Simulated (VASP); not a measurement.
## Ag: geometry relaxation (part 2 of 2)

The same run, continued: Ag (interface cell, 5 atoms in the cell); Kohn-Sham DFT of a periodic cell, PBE, VASP PAW PBE potentials, recommended, no spin polarisation (VASP 6.6.1); cutoff 230 eV, 19×19×7 k-mesh, methfessel-paxton of 0.1 eV. 

Geometry of the input (Å; fractional positions):
```
2.8453  0.0000  0.0000
-1.4227  2.4641  0.0000
0.0000  0.0000  11.6160
Ag 0.0000  0.0000  0.0000
Ag 0.3333  0.6667  0.2000
Ag 0.6667  0.3333  0.4000
Ag 0.0000  0.0000  0.6000
Ag 0.3333  0.6667  0.8000
```

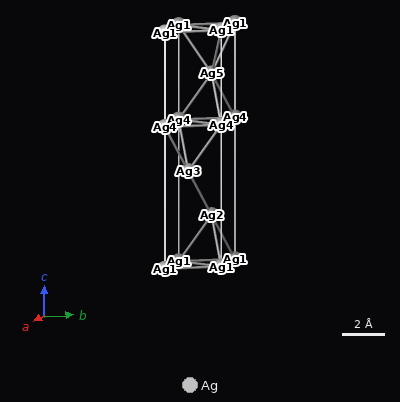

Fig. 1: The geometry at step 2, counting from 0 (ball-and-stick view of the cell of the calculation, seen slightly off an axis; atoms are numbered from 1 in the order of the input).

**Parts of OUTCAR, continued**
```
  FORCE on cell =-STRESS in cart. coord.  units (eV):
  Direction    XX          YY          ZZ          XY          YZ          ZX
  --------------------------------------------------------------------------------------
  -------------------------------------------------------------------------------------
  Total       -0.7393009     -0.7393009      1.1984004      0.0000000      0.0000000      0.0000000
  in kB      -14.6999079    -14.6999082     23.8284241      0.0000003      0.0000000      0.0000000
  external PRESSURE =      -1.8571307 kB  Pullay stress =       0.0000000 kB

 VOLUME and BASIS-vectors are now :
 -----------------------------------------------------------------------------
  energy-cutoff  :      230.00
  volume of cell :       80.58
      direct lattice vectors                 reciprocal lattice vectors
     2.845326950  0.000000000  0.000000000     0.351453460  0.202911753  0.000000000
    -1.422663520  2.464125450  0.000000000     0.000000000  0.405823494  0.000000000
     0.000000000  0.000000000 11.492703786     0.000000000  0.000000000  0.087011727

 POSITION                                       TOTAL-FORCE (eV/Angst)
 -----------------------------------------------------------------------------------
      2.84533      0.00000      0.00103        -0.000000      0.000000      0.015168
     -0.00000      1.64275      2.29939         0.000000     -0.000000      0.017160
      1.42266      0.82137      4.59708         0.000000      0.000000      0.000000
      2.84533      0.00000      6.89478        -0.000000      0.000000     -0.017160
     -0.00000      1.64275      9.19313        -0.000000     -0.000000     -0.015168
 -----------------------------------------------------------------------------------
    total drift:                                0.000365     -0.000211      0.000105

  FREE ENERGIE OF THE ION-ELECTRON SYSTEM (eV)
  ---------------------------------------------------
  free  energy   TOTEN  =       -13.1289129606 eV

  energy  without entropy=      -13.1283103464  energy(sigma->0) =      -13.12871209

--------------------------------------- Ionic step        3  -------------------------------------------

 number of electron      54.9999922 magnetization

------------------------ aborting loop because EDIFF is reached ----------------------------------------

  FORCE on cell =-STRESS in cart. coord.  units (eV):
  Direction    XX          YY          ZZ          XY          YZ          ZX
  --------------------------------------------------------------------------------------
  -------------------------------------------------------------------------------------
  Total       -1.2149183     -1.2149183      0.0063099      0.0000000     -0.0000000     -0.0000000
  in kB      -24.0217561    -24.0217566      0.1247606      0.0000004     -0.0000000     -0.0000000
  external PRESSURE =     -15.9729174 kB  Pullay stress =       0.0000000 kB

 VOLUME and BASIS-vectors are now :
 -----------------------------------------------------------------------------
  energy-cutoff  :      230.00
  volume of cell :       81.03
      direct lattice vectors                 reciprocal lattice vectors
     2.845326950  0.000000000  0.000000000     0.351453460  0.202911753  0.000000000
    -1.422663520  2.464125450  0.000000000     0.000000000  0.405823494  0.000000000
     0.000000000  0.000000000 11.557340201     0.000000000  0.000000000  0.086525099

 POSITION                                       TOTAL-FORCE (eV/Angst)
 -----------------------------------------------------------------------------------
     -0.00000      0.00000      0.00049         0.000000     -0.000000      0.019083
     -0.00000      1.64275      2.31187         0.000000     -0.000000      0.017805
      1.42266      0.82137      4.62294         0.000000     -0.000000      0.000000
     -0.00000      0.00000      6.93401        -0.000000      0.000000     -0.017805
     -0.00000      1.64275      9.24539        -0.000000      0.000000     -0.019083
 -----------------------------------------------------------------------------------
    total drift:                                0.000365     -0.000211      0.000104

  FREE ENERGIE OF THE ION-ELECTRON SYSTEM (eV)
  ---------------------------------------------------
  free  energy   TOTEN  =       -13.1322716087 eV

  energy  without entropy=      -13.1316296489  energy(sigma->0) =      -13.13205762

--------------------------------------- Ionic step        4  -------------------------------------------

 number of electron      54.9999922 magnetization

------------------------ aborting loop because EDIFF is reached ----------------------------------------

  FORCE on cell =-STRESS in cart. coord.  units (eV):
  Direction    XX          YY          ZZ          XY          YZ          ZX
  --------------------------------------------------------------------------------------
  -------------------------------------------------------------------------------------
  Total       -1.2141260     -1.2141260      0.0050545      0.0000000      0.0000000      0.0000000
  in kB      -24.0060008    -24.0060013      0.0999394      0.0000004      0.0000000      0.0000000
  external PRESSURE =     -15.9706876 kB  Pullay stress =       0.0000000 kB

 VOLUME and BASIS-vectors are now :
 -----------------------------------------------------------------------------
  energy-cutoff  :      230.00
  volume of cell :       81.03
      direct lattice vectors                 reciprocal lattice vectors
     2.845326950  0.000000000  0.000000000     0.351453460  0.202911753  0.000000000
    -1.422663520  2.464125450  0.000000000     0.000000000  0.405823494  0.000000000
     0.000000000  0.000000000 11.557383769     0.000000000  0.000000000  0.086524772

 POSITION                                       TOTAL-FORCE (eV/Angst)
 -----------------------------------------------------------------------------------
      0.00000      0.00000      0.00132        -0.000000      0.000000      0.012128
     -0.00000      1.64275      2.31265         0.000000     -0.000000      0.014775
      1.42266      0.82137      4.62295        -0.000000      0.000000      0.000000
      2.84533      0.00000      6.93326        -0.000000      0.000000     -0.014775
     -0.00000      1.64275      9.24459         0.000000     -0.000000     -0.012128
 -----------------------------------------------------------------------------------
    total drift:                                0.000366     -0.000211      0.000104

  FREE ENERGIE OF THE ION-ELECTRON SYSTEM (eV)
  ---------------------------------------------------
  free  energy   TOTEN  =       -13.1323222303 eV

  energy  without entropy=      -13.1316799672  energy(sigma->0) =      -13.13210814

--------------------------------------- Ionic step        5  -------------------------------------------

 number of electron      54.9999923 magnetization

 Free energy of the ion-electron system (eV)
  ---------------------------------------------------
  ext. energy  EPLUGINS =         0.00000000
  ---------------------------------------------------
  free energy    TOTEN  =       -13.13237418 eV

  energy without entropy =      -13.13173044  energy(sigma->0) =      -13.13215960

 E-fermi :   9.2216     XC(G=0): -12.5088

 val. band max:        9.2146275109   @ k =  -0.1579  -0.4737   0.2857
 cond. band min:       9.2280477033   @ k =  -0.1053  -0.4737   0.4286
 fundamental gap:      0.0134201924
 Fermi energy:         9.2216032551

 k-point     1 :       0.0000    0.0000    0.0000
  band No.  band energies     occupation
      1       1.0134      2.00000
      2       2.1270      2.00000
      3       2.1315      2.00000
      4       2.4768      2.00000
      5       2.4883      2.00000
      6       4.0782      2.00000
      7       4.0845      2.00000
      8       4.1000      2.00000
      9       4.1000      2.00000
     10       4.1485      2.00000
     11       4.1817      2.00000
     12       4.1817      2.00000
     13       4.1909      2.00000
     14       4.1909      2.00000
     15       4.2899      2.00000
     16       4.2899      2.00000
     17       4.3738      2.00000
     18       4.3738      2.00000
     19       5.1008      2.00000
     20       5.1008      2.00000
     21       5.3216      2.00000
     22       5.3216      2.00000
     23       5.3667      2.00000
     24       5.3667      2.00000
     25       5.9087      2.00000
     26       5.9087      2.00000
     27       6.0214      2.00000
     28       6.0214      2.00000
     29       7.1176      2.00000
     30       7.1234      2.00000
     31      15.1771      0.00000
     32      15.2199      0.00000
     33      22.7156      0.00000

 k-point     2 :       0.0526   -0.0000    0.0000
  band No.  band energies     occupation
      1       1.0937      2.00000
      2       2.1997      2.00000
      3       2.2042      2.00000
      4       2.5302      2.00000
      5       2.5395      2.00000
      6       3.9813      2.00000
      7       3.9998      2.00000
      8       4.0686      2.00000
      9       4.1051      2.00000
     10       4.1385      2.00000
     11       4.2125      2.00000
     12       4.2225      2.00000
     13       4.2321      2.00000
     14       4.2324      2.00000
     15       4.3303      2.00000
     16       4.3330      2.00000
     17       4.3600      2.00000
     18       4.4163      2.00000
     19       5.0828      2.00000
     20       5.0906      2.00000
     21       5.2439      2.00000
     22       5.2679      2.00000
     23       5.4352      2.00000
     24       5.4706      2.00000
     25       5.6718      2.00000
     26       5.7619      2.00000
     27       5.9061      2.00000
     28       6.0285      2.00000
     29       7.4201      2.00000
     30       7.4355      2.00000
     31      15.2229      0.00000
     32      15.2630      0.00000
     33      22.7815      0.00000

 k-point     3 :       0.1053   -0.0000    0.0000
  band No.  band energies     occupation
      1       1.3281      2.00000
      2       2.4005      2.00000
      3       2.4094      2.00000
      4       2.6712      2.00000
      5       2.6871      2.00000
      6       3.8086      2.00000
      7       3.8576      2.00000
      8       3.9787      2.00000
      9       4.0239      2.00000
     10       4.2072      2.00000
     11       4.2421      2.00000
     12       4.2844      2.00000
     13       4.2987      2.00000
     14       4.3296      2.00000
     15       4.3466      2.00000
     16       4.3715      2.00000
     17       4.4553      2.00000
     18       4.5340      2.00000
     19       4.9694      2.00000
     20       5.0555      2.00000
     21       5.1308      2.00000
     22       5.1575      2.00000
     23       5.3168      2.00000
     24       5.4384      2.00000
     25       5.5089      2.00000
     26       5.6400      2.00000
     27       5.8911      2.00000
     28       6.0449      2.00000
     29       7.9994      2.00000
     30       8.0521      2.00000
     31      15.3531      0.00000
     32      15.3910      0.00000
     33      22.9527      0.00000

 k-point     4 :       0.1579    0.0000    0.0000
  band No.  band energies     occupation
      1       1.6939      2.00000
      2       2.6610      2.00000
      3       2.6853      2.00000
      4       2.8466      2.00000
      5       2.9121      2.00000
      6       3.6221      2.00000
      7       3.7502      2.00000
      8       3.8596      2.00000
      9       3.9369      2.00000
     10       4.1222      2.00000
     11       4.2267      2.00000
     12       4.3415      2.00000
     13       4.3534      2.00000
     14       4.4441      2.00000
     15       4.4557      2.00000
     16       4.5119      2.00000
     17       4.6299      2.00000
     18       4.6999      2.00000
     19       4.7093      2.00000
     20       4.8789      2.00000
     21       4.9892      2.00000
     22       5.0249      2.00000
     23       5.1412      2.00000
     24       5.5023      2.00000
     25       5.5672      2.00000
     26       5.8501      2.00000
     27       5.8674      2.00000
     28       6.0808      2.00000
     29       8.6566      2.00000
     30       8.7486      2.00000
     31      15.5805      0.00000
     32      15.6405      0.00000
     33      22.2132      0.00000

 k-point     5 :       0.2105    0.0000    0.0000
  band No.  band energies     occupation
      1       2.1345      2.00000
      2       2.8301      2.00000
      3       2.8642      2.00000
      4       2.9688      2.00000
      5       3.1342      2.00000
      6       3.4611      2.00000
      7       3.6901      2.00000
      8       3.7861      2.00000
      9       3.9059      2.00000
     10       3.9901      2.00000
     11       4.2340      2.00000
     12       4.3024      2.00000
     13       4.3894      2.00000
     14       4.5708      2.00000
     15       4.6045      2.00000
     16       4.6274      2.00000
     17       4.6950      2.00000
     18       4.7175      2.00000
     19       4.8082      2.00000
     20       4.9244      2.00000
     21       5.0342      2.00000
     22       5.0513      2.00000
     23       5.2313      2.00000
     24       5.6262      2.00000
     25       5.6619      2.00000
     26       5.8425      2.00000
     27       6.1077      2.00000
     28       6.1190      2.00000
     29       9.3438     -0.07091
     30       9.4776     -0.00177
     31      15.9057      0.00000
     32      16.0263      0.00000
     33      20.2657      0.00000

 [... the levels of 18 k-points are left out ...]

 k-point    24 :       0.3158    0.1053    0.0000
  band No.  band energies     occupation
      1       2.6743      2.00000
      2       2.7714      2.00000
      3       2.8062      2.00000
      4       2.8710      2.00000
      5       3.0666      2.00000
      6       3.1869      2.00000
      7       3.3520      2.00000
      8       3.4365      2.00000
      9       3.8394      2.00000
     10       4.1427      2.00000
     11       4.1737      2.00000
     12       4.3401      2.00000
     13       4.5047      2.00000
     14       4.5232      2.00000
     15       4.8754      2.00000
     16       5.0253      2.00000
     17       5.1514      2.00000
     18       5.2990      2.00000
     19       5.4802      2.00000
     20       5.5536      2.00000
     21       5.8756      2.00000
     22       5.9128      2.00000
     23       6.0143      2.00000
     24       6.1097      2.00000
     25       6.1743      2.00000
     26       7.2293      2.00000
     27       7.9326      2.00000
     28       7.9918      2.00000
     29      11.7047      0.00000
     30      12.1053      0.00000
     31      14.7574      0.00000
     32      16.1499      0.00000
     33      16.1637      0.00000

 [... further k-points ...]

------------------------ aborting loop because EDIFF is reached ----------------------------------------

  FORCE on cell =-STRESS in cart. coord.  units (eV):
  Direction    XX          YY          ZZ          XY          YZ          ZX
  --------------------------------------------------------------------------------------
  -------------------------------------------------------------------------------------
  Total       -1.2148566     -1.2148566      0.0002103      0.0000000      0.0000000      0.0000000
  in kB      -24.0202064    -24.0202070      0.0041590      0.0000004      0.0000000      0.0000000
  external PRESSURE =     -16.0120848 kB  Pullay stress =       0.0000000 kB

 VOLUME and BASIS-vectors are now :
 -----------------------------------------------------------------------------
  energy-cutoff  :      230.00
  volume of cell :       81.03
      direct lattice vectors                 reciprocal lattice vectors
     2.845326950  0.000000000  0.000000000     0.351453460  0.202911753  0.000000000
    -1.422663520  2.464125450  0.000000000     0.000000000  0.405823494  0.000000000
     0.000000000  0.000000000 11.557499170     0.000000000  0.000000000  0.086523908

 POSITION                                       TOTAL-FORCE (eV/Angst)
 -----------------------------------------------------------------------------------
      0.00000      0.00000      0.00351         0.000000     -0.000000     -0.006857
     -0.00000      1.64275      2.31472        -0.000000      0.000000      0.005451
      1.42266      0.82137      4.62300        -0.000000      0.000000      0.000000
     -0.00000      0.00000      6.93128         0.000000     -0.000000     -0.005451
     -0.00000      1.64275      9.24249        -0.000000      0.000000      0.006857
 -----------------------------------------------------------------------------------
    total drift:                                0.000366     -0.000211      0.000104

  FREE ENERGIE OF THE ION-ELECTRON SYSTEM (eV)
  ---------------------------------------------------
  free  energy   TOTEN  =       -13.1323741766 eV

  energy  without entropy=      -13.1317304427  energy(sigma->0) =      -13.13215960

 reached required accuracy - stopping structural energy minimisation
```

**CONTCAR**
```
Ag
   1.00000000000000
     2.8453269500000000    0.0000000000000000    0.0000000000000000
    -1.4226635200000000    2.4641254500000001    0.0000000000000000
     0.0000000000000000    0.0000000000000000   11.5574991695193763
  Ag
     5
Direct
     0.0000000000000000    0.0000000000000000    0.0003040295223603
     0.3333330000000032    0.6666669999999968    0.2002786982944878
     0.6666669999999968    0.3333330000000032    0.4000000699999973
     0.0000000000000000    0.0000000000000000    0.5997214317055130
     0.3333330000000032    0.6666669999999968    0.7996961104776413

  0.00000000E+00  0.00000000E+00  0.00000000E+00
  0.00000000E+00  0.00000000E+00  0.00000000E+00
  0.00000000E+00  0.00000000E+00  0.00000000E+00
  0.00000000E+00  0.00000000E+00  0.00000000E+00
  0.00000000E+00  0.00000000E+00  0.00000000E+00
```

**Trajectory as extended XYZ (Å, eV, eV/Å), 5 frames, from step=0 to step=4**
```
5
Lattice="2.8453 0.0000 0.0000 -1.4227 2.4641 0.0000 0.0000 0.0000 11.6160" Properties=species:S:1:pos:R:3:forces:R:3 step=0 energy=-13.12946
Ag    0.0000    0.0000    0.0000    0.0000   0.0000   0.0217
Ag    0.0000    1.6428    2.3232    0.0000   0.0000   0.0177
Ag    1.4227    0.8214    4.6464    0.0000   0.0000   0.0000
Ag    0.0000    0.0000    6.9696    0.0000   0.0000  -0.0177
Ag    0.0000    1.6428    9.2928    0.0000   0.0000  -0.0217
5
Lattice="2.8453 0.0000 0.0000 -1.4227 2.4641 0.0000 0.0000 0.0000 11.4927" Properties=species:S:1:pos:R:3:forces:R:3 step=1 energy=-13.12891
Ag    2.8453    0.0000    0.0010    0.0000   0.0000   0.0152
Ag    0.0000    1.6428    2.2994    0.0000   0.0000   0.0172
Ag    1.4227    0.8214    4.5971    0.0000   0.0000   0.0000
Ag    2.8453    0.0000    6.8948    0.0000   0.0000  -0.0172
Ag    0.0000    1.6428    9.1931    0.0000   0.0000  -0.0152
5
Lattice="2.8453 0.0000 0.0000 -1.4227 2.4641 0.0000 0.0000 0.0000 11.5573" Properties=species:S:1:pos:R:3:forces:R:3 step=2 energy=-13.13227
Ag    0.0000    0.0000    0.0005    0.0000   0.0000   0.0191
Ag    0.0000    1.6428    2.3119    0.0000   0.0000   0.0178
Ag    1.4227    0.8214    4.6229    0.0000   0.0000   0.0000
Ag    0.0000    0.0000    6.9340    0.0000   0.0000  -0.0178
Ag    0.0000    1.6428    9.2454    0.0000   0.0000  -0.0191
5
Lattice="2.8453 0.0000 0.0000 -1.4227 2.4641 0.0000 0.0000 0.0000 11.5574" Properties=species:S:1:pos:R:3:forces:R:3 step=3 energy=-13.13232
Ag    0.0000    0.0000    0.0013    0.0000   0.0000   0.0121
Ag    0.0000    1.6428    2.3127    0.0000   0.0000   0.0148
Ag    1.4227    0.8214    4.6230    0.0000   0.0000   0.0000
Ag    2.8453    0.0000    6.9333    0.0000   0.0000  -0.0148
Ag    0.0000    1.6428    9.2446    0.0000   0.0000  -0.0121
5
Lattice="2.8453 0.0000 0.0000 -1.4227 2.4641 0.0000 0.0000 0.0000 11.5575" Properties=species:S:1:pos:R:3:forces:R:3 step=4 energy=-13.13237
Ag    0.0000    0.0000    0.0035    0.0000   0.0000  -0.0069
Ag    0.0000    1.6428    2.3147    0.0000   0.0000   0.0055
Ag    1.4227    0.8214    4.6230    0.0000   0.0000   0.0000
Ag    0.0000    0.0000    6.9313    0.0000   0.0000  -0.0055
Ag    0.0000    1.6428    9.2425    0.0000   0.0000   0.0069
```

**Summary**

```csv
quantity,value
outcome,converged
electrons treated,55
free energy,−13.1324 eV
Fermi energy,9.222 eV
gap on the k-point mesh,none (metallic)
final volume,81.03 Å³
largest force (length of the vector) at the end,0.007 eV/Å
wall time,2 min (CPU time 4 min)
peak memory,0.24 GiB
```

Hardware: 2 MPI ranks of Intel Xeon Platinum 8559C (Emerald Rapids). The host was shared with other jobs.

Checking the settings:

There is a fault in the input of the VASP run above. ENCUT = 230 eV lies below the default cutoff (ENMAX) of the Ag potential. An incomplete basis shows most in the stress, where it acts as a false pressure (Pulay stress), and so also in a relaxed cell. The usual choice for stresses is about 1.3 times the largest ENMAX.

The run was repeated with this line in the INCAR, and nothing else changed:

```
ENCUT = 330
```

|  | first run | second run |
| --- | --- | --- |
| relaxed volume per atom (Å³) | 16.21 | 17.22 |
| relaxed length of the third cell vector (Å) | 11.557 | 12.278 |

With the change the relaxed volume per atom grows by 1.01 Å³ (6.2 %). As far as this setting goes, the second run's values are the better ones. But the second run ends far from its input cell, whose plane waves it kept, so it should be relaxed again from there. The other settings and the input cell are as before, and weren't tested. Both runs hold part of the cell fixed (LATTICE_CONSTRAINTS).

Both runs used VASP 6.6.1, the later one in a build with local bug fixes that don't change this comparison. The second took 7.3 min on one core of an Intel Xeon Platinum 8375C, on a shared host.

The run was started with:

```sh
cat potpaw_PBE.64/Ag/POTCAR > POTCAR
mpirun -np 2 vasp_std > vasp.out
```
